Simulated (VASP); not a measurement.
# PbO (Litharge): structure and properties in VASP, part 5 of 5

Aim: relax PbO (Litharge), then compute properties on the relaxed cell. The start is a cell from a database of measured crystal structures.

VASP 6.6.1, plane waves and PAW; the level of theory is named at each step.

So far, gap on the k-mesh (eV): step 2 (full relaxation (PBEsol)) 1.22; step 5 (density of states (PBEsol)) 1.21; step 6 (optical spectrum (PBEsol)) 1.21; step 8 (a semilocal run for the hybrid's start) 1.22.

The database entry behind the starting cell differs from later determinations by our own check (an axis about 0.4 % long against later determinations), so it need not match the best structure at ambient conditions.

### 9. Bands along the symmetry lines (HSE06)

This step: HSE06; plane waves and PAW (Pb_d, O) (VASP 6.6.1).

HSE06 mixes in a quarter of exact exchange at short range, at far higher cost; in semiconductors this cures much of the gap error, while metals seldom gain.

Contents of INCAR:

```
SYSTEM = PbO
PREC = Accurate
ENCUT = 520
EDIFF = 1E-06
NELM = 100
ISMEAR = 0
SIGMA = 0.05
LREAL = .FALSE.
ALGO = Normal
LHFCALC = .TRUE.
AEXX = 0.25
GGA = PE
HFSCREEN = 0.2
LASPH = .TRUE.
NBANDS = 26
PRECFOCK = Fast
LORBIT = 11
LWAVE = .FALSE.
LCHARG = .FALSE.
KPAR = 4
```

Contents of POSCAR:

```
PbO
1.0
    3.9903219130      0.0000000000      0.0000000000
    0.0000000000      3.9903219130      0.0000000000
    0.0000000000      0.0000000000      5.0461551002
Pb O
2 2
Direct
    0.0000000000      0.5000000000      0.2347986345
    0.5000000000      0.0000000000      0.7652013655
    0.0000000000      0.0000000000      0.0000000000
    0.5000000000      0.5000000000      0.0000000000
```

Contents of KPOINTS:

```
Automatic mesh
0
Gamma
4 4 3
0 0 0
```

Contents of KPOINTS_OPT:

```
Line mode
6
Line-mode
Reciprocal
  0.00000000   0.00000000   0.00000000 GAMMA
  0.00000000   0.50000000   0.00000000 X

  0.00000000   0.50000000   0.00000000 X
  0.50000000   0.50000000   0.00000000 M

  0.50000000   0.50000000   0.00000000 M
  0.00000000   0.00000000   0.00000000 GAMMA

  0.00000000   0.00000000   0.00000000 GAMMA
  0.00000000   0.00000000   0.50000000 Z

  0.00000000   0.00000000   0.50000000 Z
  0.00000000   0.50000000   0.50000000 R

  0.00000000   0.50000000   0.50000000 R
  0.50000000   0.50000000   0.50000000 A

  0.50000000   0.50000000   0.50000000 A
  0.00000000   0.00000000   0.50000000 Z

  0.00000000   0.50000000   0.00000000 X
  0.00000000   0.50000000   0.50000000 R

  0.50000000   0.50000000   0.00000000 M
  0.50000000   0.50000000   0.50000000 A
```

The projector-augmented-wave data sets are Pb_d and O (PBE family, release 64).

The WAVECAR or CHGCAR of an earlier step is read.

Launch:

```sh
$ mpirun -np 4 vasp_std
```

What it wrote:

```text
[banner, memory and clock lines left out]
running    4 mpi-ranks, on    1 nodes
 distrk:  each k-point on    1 cores,    4 groups
 distr:  one band on    1 cores,    1 groups

 POSCAR found type information on POSCAR PbO
 POSCAR found :  2 types and       4 ions
 LDA part: xc-table for (Slater+PW92), standard interpolation
 found WAVECAR, reading the header
 POSCAR, INCAR and KPOINTS ok, starting setup
 FFT: planning ... GRIDC
 FFT: planning ... GRID_SOFT
 FFT: planning ... GRID
 reading WAVECAR
 the WAVECAR file was read successfully
 initial charge from wavefunction
 entering main loop
       N       E                     dE             d eps       ncg     rms          rms(c)
DAV:   1    -0.265795590587E+02   -0.26580E+02   -0.14285E+00   910   0.127E+01    0.148E+00
DAV:   2    -0.265385824211E+02    0.40977E-01   -0.23739E-01   812   0.374E+00    0.617E-01
DAV:   3    -0.265437079115E+02   -0.51255E-02   -0.82596E-02   888   0.192E+00    0.537E-01
DAV:   4    -0.265413068911E+02    0.24010E-02   -0.58848E-03   888   0.113E+00    0.256E-01
DAV:   5    -0.265412278713E+02    0.79020E-04   -0.47683E-03   886   0.539E-01    0.110E-01
DAV:   6    -0.265411207844E+02    0.10709E-03   -0.30803E-04   828   0.191E-01    0.626E-02
DAV:   7    -0.265411162902E+02    0.44943E-05   -0.20435E-04   918   0.106E-01    0.447E-02
DAV:   8    -0.265411209785E+02   -0.46884E-05   -0.18935E-05   792   0.421E-02    0.265E-02
DAV:   9    -0.265411230088E+02   -0.20302E-05   -0.12523E-05   786   0.288E-02    0.134E-02
DAV:  10    -0.265411251496E+02   -0.21408E-05   -0.18274E-06   600   0.135E-02    0.809E-03
DAV:  11    -0.265411263684E+02   -0.12189E-05   -0.78622E-07   400   0.766E-03    0.506E-03
DAV:  12    -0.265411272235E+02   -0.85513E-06   -0.32073E-07   322   0.492E-03
   1 F= -.26541127E+02 E0= -.26541127E+02  d E =-.211886E-10
 Start KPOINTS_OPT (optional k-point list driver)
k-point batch [1-12\54]
       N       E                     dE             ncg
DAV:   1     0.263290344366E+04   -0.80819E+04      624
DAV:   2    -0.291311986651E+04   -0.55460E+04      648
DAV:   3    -0.367290961074E+04   -0.75979E+03      762
DAV:   4    -0.373498020476E+04   -0.62071E+02      780
DAV:   5    -0.373690059613E+04   -0.19204E+01      856
DAV:   6    -0.373696051528E+04   -0.59919E-01      880
DAV:   7    -0.373696288010E+04   -0.23648E-02      900
DAV:   8    -0.373696295595E+04   -0.75847E-04      832
DAV:   9    -0.373696295680E+04   -0.85293E-06      600
[...]
k-point batch [49-54\54]
       N       E                     dE             ncg
DAV:   1     0.792656973950E+04   -0.74778E+04      312
DAV:   2     0.513785889689E+04   -0.27887E+04      358
DAV:   3     0.477592952778E+04   -0.36193E+03      354
DAV:   4     0.475108703480E+04   -0.24842E+02      368
DAV:   5     0.475018642410E+04   -0.90061E+00      388
DAV:   6     0.475015376509E+04   -0.32659E-01      420
DAV:   7     0.475015250507E+04   -0.12600E-02      396
DAV:   8     0.475015242805E+04   -0.77026E-04      426
DAV:   9     0.475015242582E+04   -0.22207E-05      284
DAV:  10     0.475015242578E+04   -0.49198E-07      188
```

Wall time 8.2 min (4 MPI ranks of Intel Xeon 6975P-C (Granite Rapids), shared host); peak memory 1.3 GiB.

OUTCAR, selected parts (step 9):

```text
   k-points           NKPTS =     12   k-points in BZ     NKDIM =     48   number of bands    NBANDS=     26

   NELECT =      40.0000    total number of electrons

  exchange ACFDT corr.  =         0.00000000  see jH, gK, PRB 81, 115126

 E-fermi :   4.6964

 k-point     1 :       0.0000    0.0000    0.0000
  band No.  band energies     occupation
    ...
     16      -0.4316      2.00000
     17       2.2959      2.00000
     18       2.3445      2.00000
     19       2.3445      2.00000
     20       4.4894      2.00000
     21       7.7113      0.00000
     22      10.8934      0.00000
     23      11.1585      0.00000
     24      11.1585      0.00000
     25      12.1953      0.00000
    ...

 POSITION                                       TOTAL-FORCE (eV/Angst)
 -----------------------------------------------------------------------------------
      0.00000      1.99516      1.18483        -0.000000     -0.000000     -0.265855
      1.99516      0.00000      3.86132        -0.000000     -0.000000      0.265855
      0.00000      0.00000      0.00000         0.000000      0.000000      0.000000
      1.99516      1.99516      0.00000         0.000000      0.000000      0.000000
 -----------------------------------------------------------------------------------
    total drift:                               -0.000008     -0.000005     -0.000002

  FREE ENERGIE OF THE ION-ELECTRON SYSTEM (eV)
  ---------------------------------------------------
  free  energy   TOTEN  =       -26.5411272235 eV

  energy  without entropy=      -26.5411272235  energy(sigma->0) =      -26.54112722

[... 8 parts as in an earlier step ...]

[... 8 further parts left out ...]
```

The k-mesh is coarse for exact exchange; levels may shift by about 0.1 eV on a finer one.

This step gave:

```yaml
scf_cycles: 12
free_energy_toten: -26.54 eV
fermi_energy: 4.696 eV
least_gap_on_mesh_and_path: 1.970 eV
least_direct_gap_on_mesh_and_path: 3.199 eV
least_direct_gap_at_k: 0, 0, 0.1
```

The electronic bands at the labelled points (eV, zero at the valence-band top; v1 is the highest filled band, c1 the lowest empty one):

```tsv
point	v4	v3	v2	v1	c1	c2	c3	c4
Γ	-2.19	-2.15	-2.15	0.00	3.22	6.40	6.67	6.67
X	-3.59	-3.59	-1.86	-1.86	4.25	4.25	7.70	7.70
M	-1.80	-1.80	-1.46	-1.46	1.97	1.97	6.21	6.21
Γ	-2.19	-2.15	-2.15	0.00	3.22	6.40	6.67	6.67
Z	-2.24	-2.17	-2.17	-1.20	2.81	4.95	4.95	5.11
R	-3.55	-3.55	-1.20	-1.20	3.90	3.90	7.40	7.40
A	-2.40	-2.40	-1.47	-1.47	4.29	4.29	5.72	5.72
Z	-2.24	-2.17	-2.17	-1.20	2.81	4.95	4.95	5.11
jump to X	-3.59	-3.59	-1.86	-1.86	4.25	4.25	7.70	7.70
R	-3.55	-3.55	-1.20	-1.20	3.90	3.90	7.40	7.40
jump to M	-1.80	-1.80	-1.46	-1.46	1.97	1.97	6.21	6.21
A	-2.40	-2.40	-1.47	-1.47	4.29	4.29	5.72	5.72
```

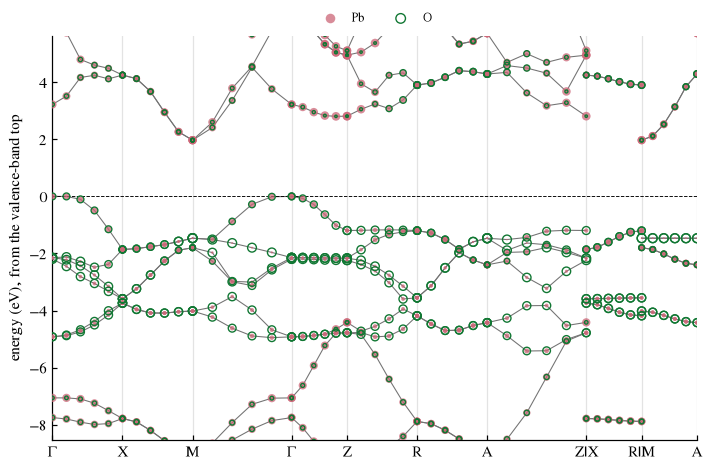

Electronic bands along the path; dots are coloured as in the legend, and their area grows with the weight.

Force by atom:

```tsv
atom	x (eV/Å)	y (eV/Å)	z (eV/Å)	size
Pb1	0.000	0.000	-0.266	0.266
Pb2	0.000	0.000	0.266	0.266
O3	0.000	0.000	0.000	0.000
O4	0.000	0.000	0.000	0.000
```

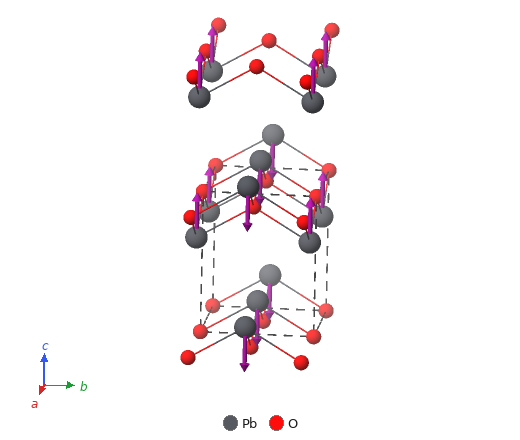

Force as arrows, the longest 0.266 eV/Å. 2×1×2 cells are drawn. Some periodic images of atoms are drawn too.

The gap moves by +0.76 eV against PBEsol, which ran on another mesh.

### 10. Band structure (TB-mBJ)

This step: TB-mBJ; plane waves and PAW (Pb_d, O) (VASP 6.6.1).

The mesh alone shows little of the dispersion and can miss band extrema, so KPOINTS_OPT adds a path through the symmetry points after the self-consistent cycle. TB-mBJ is a local potential fitted to gaps: it costs far less than a hybrid but gives no energy.

Contents of INCAR:

```
SYSTEM = PbO
PREC = Accurate
ENCUT = 520
EDIFF = 1E-06
NELM = 150
ISMEAR = 0
SIGMA = 0.05
LREAL = .FALSE.
ALGO = Normal
METAGGA = MBJ
LASPH = .TRUE.
NBANDS = 34
LORBIT = 11
LWAVE = .FALSE.
LCHARG = .FALSE.
KPAR = 4
```

POSCAR is that of step 9.

Contents of KPOINTS:

```
Automatic mesh
0
Gamma
6 6 5
0 0 0
```

Changes to KPOINTS_OPT since step 9:

```diff
@@ -1,3 +1,3 @@
 Line mode
-6
+16
 Line-mode
```

Launch:

```sh
$ mpirun -np 4 vasp_std
```

What it wrote:

```text
[banner, memory and clock lines left out]
running    4 mpi-ranks, on    1 nodes
[...]
[... a notice as in an earlier step ...]

 LDA part: xc-table for (None), standard interpolation
 POSCAR, INCAR and KPOINTS ok, starting setup
[...]
entering main loop
       N       E                     dE             d eps       ncg     rms          rms(c)
DAV:   1     0.279278390702E+04    0.27928E+04   -0.18550E+04  2040   0.138E+03
DAV:   2     0.235929134144E+04   -0.43349E+03   -0.40340E+03  2096   0.391E+02
DAV:   3     0.230334521885E+04   -0.55946E+02   -0.54432E+02  2438   0.154E+02
DAV:   4     0.230078555936E+04   -0.25597E+01   -0.25519E+01  2486   0.341E+01
[...]
DAV:   8     0.230508521482E+04    0.20701E+01   -0.69415E+00  2324   0.131E+01    0.497E+00
DAV:   9     0.230498411663E+04   -0.10110E+00   -0.10603E+00  2142   0.501E+00    0.443E+00
DAV:  10     0.230460858750E+04   -0.37553E+00   -0.25433E-01  2562   0.300E+00    0.481E+00
[... 130 further cycles ...]
DAV: 141     0.230766227910E+04   -0.46932E-01   -0.10498E-02  2382   0.619E-01    0.881E-01
DAV: 142     0.230767038442E+04    0.81053E-02   -0.19279E-03  2696   0.303E-01    0.819E-01
DAV: 143     0.230768417054E+04    0.13786E-01   -0.11710E-03  2136   0.193E-01    0.784E-01
DAV: 144     0.230761228121E+04   -0.71889E-01   -0.33507E-03  2356   0.293E-01    0.871E-01
[...]
DAV: 148     0.230739153844E+04   -0.12235E+00   -0.57271E-03  2314   0.430E-01    0.962E-01
DAV: 149     0.230726497264E+04   -0.12657E+00   -0.21597E-03  2486   0.304E-01    0.105E+00
DAV: 150     0.230678545302E+04   -0.47952E+00   -0.45145E-02  2168   0.138E+00
|                                                                             |
|           W    W    AA    RRRRR   N    N  II  N    N   GGGG   !!!           |
|           W    W   A  A   R    R  NN   N  II  NN   N  G    G  !!!           |
|           W    W  A    A  R    R  N N  N  II  N N  N  G       !!!           |
|           W WW W  AAAAAA  RRRRR   N  N N  II  N  N N  G  GGG   !            |
|           WW  WW  A    A  R   R   N   NN  II  N   NN  G    G                |
|           W    W  A    A  R    R  N    N  II  N    N   GGGG   !!!           |
|                                                                             |
|     The electronic self-consistency was not achieved in the given           |
|     number of steps (NELM). The forces and other quantities evaluated       |
|     might not be reliable so examine the results carefully. If you find     |
|     spurious results, we suggest increasing NELM, if you were close to      |
|     convergence or switching to a different ALGO or adjusting the           |
|     density mixing parameters otherwise.                                    |
|                                                                             |

   1 F= 0.23067855E+04 E0= 0.23067855E+04  d E =-.248867E-15
 Start KPOINTS_OPT (optional k-point list driver)
k-point batch [1-30\144]
       N       E                     dE             ncg
DAV:   1     0.716615403969E+04   -0.16556E+05     2056
DAV:   2    -0.565119710891E+04   -0.12817E+05     2072
DAV:   3    -0.734149306965E+04   -0.16903E+04     2426
DAV:   4    -0.742328586432E+04   -0.81793E+02     2510
DAV:   5    -0.742769044271E+04   -0.44046E+01     3368
DAV:   6    -0.742773606350E+04   -0.45621E-01     2782
DAV:   7    -0.742773717562E+04   -0.11121E-02     3048
DAV:   8    -0.742773720224E+04   -0.26616E-04     2522
DAV:   9    -0.742773720298E+04   -0.74825E-06     1888
[...]
k-point batch [121-144\144]
       N       E                     dE             ncg
DAV:   1     0.120302632795E+05   -0.26624E+05     1632
DAV:   2     0.194289776090E+04   -0.10087E+05     1688
DAV:   3     0.623582953826E+03   -0.13193E+04     1992
DAV:   4     0.563772781120E+03   -0.59810E+02     2000
DAV:   5     0.560179082224E+03   -0.35937E+01     2790
DAV:   6     0.560133024007E+03   -0.46058E-01     2200
DAV:   7     0.560132264865E+03   -0.75914E-03     2400
DAV:   8     0.560132238476E+03   -0.26389E-04     2024
DAV:   9     0.560132237964E+03   -0.51164E-06     1486
```

Elapsed: 3.5 min, on 4 MPI ranks; peak memory 1.1 GiB.

OUTCAR, selected parts (step 10):

```text
 k-point     1 :       0.0000    0.0000    0.0000
  band No.  band energies     occupation
    ...
     16       1.0233      2.00000
     17       3.3164      2.00000
     18       3.3547      2.00000
     19       3.3547      2.00000
     20       5.3644      2.00000
     21       8.4361      0.00000
     22      11.5130      0.00000
     23      11.5130      0.00000
     24      11.5288      0.00000
     25      12.7225      0.00000
    ...

  Total     -115.8249700   -115.8249700   -115.6490414      0.0000000      0.0000000      0.0000000
  in kB    -2309.5975897  -2309.5975897  -2306.0894997      0.0000000      0.0000000      0.0000000
  external PRESSURE =   -2308.4282264 kB  Pullay stress =       0.0000000 kB

 POSITION                                       TOTAL-FORCE (eV/Angst)
 -----------------------------------------------------------------------------------
      0.00000      1.99516      1.18483         0.000000      0.000000      1.857950
      1.99516      0.00000      3.86132        -0.000000      0.000000     -1.857950
      0.00000      0.00000      0.00000         0.000000     -0.000000      0.000000
      1.99516      1.99516      0.00000        -0.000000      0.000000      0.000000
 -----------------------------------------------------------------------------------
    total drift:                               -0.000000      0.000000      0.000000

  FREE ENERGIE OF THE ION-ELECTRON SYSTEM (eV)
  ---------------------------------------------------
  free  energy   TOTEN  =      2306.7854530219 eV

  energy  without entropy=     2306.7854530219  energy(sigma->0) =     2306.78545302

[... 9 parts as in an earlier step ...]

[... 10 further parts left out ...]
[key lines of the parts left out:]
E-fermi :   5.6250
```

The electronic loop ended without reaching EDIFF, so its numbers are not used.

### 11. Summary of results

```json
{
 "relaxed volume": "20.09 Å³/atom",
 "relaxed conventional cell a, b, c": "3.990, 3.990, 5.046 Å",
 "space group after relaxing, within 0.02 Å": "P4/nmm (No. 129)",
 "band gap": "1.21 eV, indirect (least direct gap of that run 2.21 eV)",
 "gap among the points of the DOS mesh alone, an upper bound": "1.21 eV",
 "strongest peak of ε2, mean over directions": "4.32 eV",
 "ε1 at zero frequency, no local fields, mean": "6.99",
 "band gap (PBEsol + SOC)": "1.19 eV, indirect (least direct gap of that run 2.10 eV)",
 "band gap (HSE06)": "1.97 eV, indirect (least direct gap of that run 3.20 eV)"
}
```

**Reading.** With PBEsol, PbO (Litharge) relaxes to 20.09 Å³/atom in space group P4/nmm (held by the symmetry of the run) and has an indirect gap of 1.21 eV (1.97 eV with HSE06). Against the listed cell the volume lies +0.7 % (a under 0.05 %, c +0.7 %). Not obtained: band structure (TB-mBJ), because the run did not converge. Bands along the symmetry lines (PBEsol): On this path the gap is indirect, 1.21 eV, with the valence top between Γ and X and the conduction bottom at M. The least direct gap is 2.21 eV. Band structure (PBEsol + SOC): On this path the gap is indirect, 1.19 eV, with the valence top between Γ and X and the conduction bottom at M. The least direct gap is 2.10 eV. Bands along the symmetry lines (HSE06): On this path the gap is indirect, 1.97 eV, with the valence top at Γ and the conduction bottom at M. The least direct gap is 3.20 eV. The other levels ran on the cell relaxed with PBEsol, and without spin-orbit coupling unless named. LASPH was switched on together with spin-orbit coupling, so shifts put down to the coupling hold both changes. Semilocal functionals usually underestimate gaps. The bonds form layers, and without a dispersion term the spacing between them, and what depends on it, is unreliable. No search among competing phases was made, and a listed structure need not be the one stable at ambient conditions. All values are for a static lattice at zero temperature.

### Getting the failed run to converge

The band run in step 10 didn't reach self-consistency in the 150 steps that NELM allowed. Late in its longest cycle it stood at:

```text
DAV: 148     0.230739153844E+04   -0.12235E+00   -0.57271E-03  2314   0.430E-01    0.962E-01
DAV: 149     0.230726497264E+04   -0.12657E+00   -0.21597E-03  2486   0.304E-01    0.105E+00
DAV: 150     0.230678545302E+04   -0.47952E+00   -0.45145E-02  2168   0.138E+00
```

VASP says so:

```text
 -----------------------------------------------------------------------------
|                                                                             |
|           W    W    AA    RRRRR   N    N  II  N    N   GGGG   !!!           |
|           W    W   A  A   R    R  NN   N  II  NN   N  G    G  !!!           |
|           W    W  A    A  R    R  N N  N  II  N N  N  G       !!!           |
|           W WW W  AAAAAA  RRRRR   N  N N  II  N  N N  G  GGG   !            |
|           WW  WW  A    A  R   R   N   NN  II  N   NN  G    G                |
|           W    W  A    A  R    R  N    N  II  N    N   GGGG   !!!           |
|                                                                             |
|     The electronic self-consistency was not achieved in the given           |
|     number of steps (NELM). The forces and other quantities evaluated       |
|     might not be reliable so examine the results carefully. If you find     |
|     spurious results, we suggest increasing NELM, if you were close to      |
|     convergence or switching to a different ALGO or adjusting the           |
|     density mixing parameters otherwise.                                    |
|                                                                             |
 -----------------------------------------------------------------------------
```

The first run and the new tries:

| run | outcome | wall time |
| --- | --- | --- |
| first run | not converged after 150 cycles | 3.5 min |
| the same settings | not converged after 150 cycles | 4.5 min |
| more electronic steps | converged after 185 cycles | 7 min |

The first run was on 4 MPI ranks of Intel Xeon 6975P-C (Granite Rapids), shared host. The new runs used another build of VASP 6.6.1, on 4 MPI ranks of AMD EPYC (Zen 3) in a virtual machine, shared host. The input that worked differs from the first in these lines:

```diff
-NELM = 150
+NELM = 400
```

Started by `mpirun -np 4 vasp_std`, it ends with:

```text
DAV: 183     0.230803760152E+04    0.45974E-05   -0.62497E-11  1026   0.622E-05    0.151E-05
DAV: 184     0.230803759582E+04   -0.57000E-05   -0.51517E-11  1026   0.517E-05    0.207E-06
DAV: 185     0.230803759589E+04    0.72613E-07   -0.24367E-11  1026   0.325E-05
   1 F= 0.23080376E+04 E0= 0.23080376E+04  d E =-.413775E-11
```

Among its results: gap 1.868 eV.

[Lines on the potential files, build, host, timing and source positions are cut from VASP's logs without a mark.]

[Logs are printed without paths, hosts, clocks, repeated set-up lines and the standing remarks that a program may print on its own settings, such as how far it seeks lower states.]

[Hosts, paths, dates, database ids (printed as entryN), source tags and the programs' standing remarks are cut or masked in the printed files.]
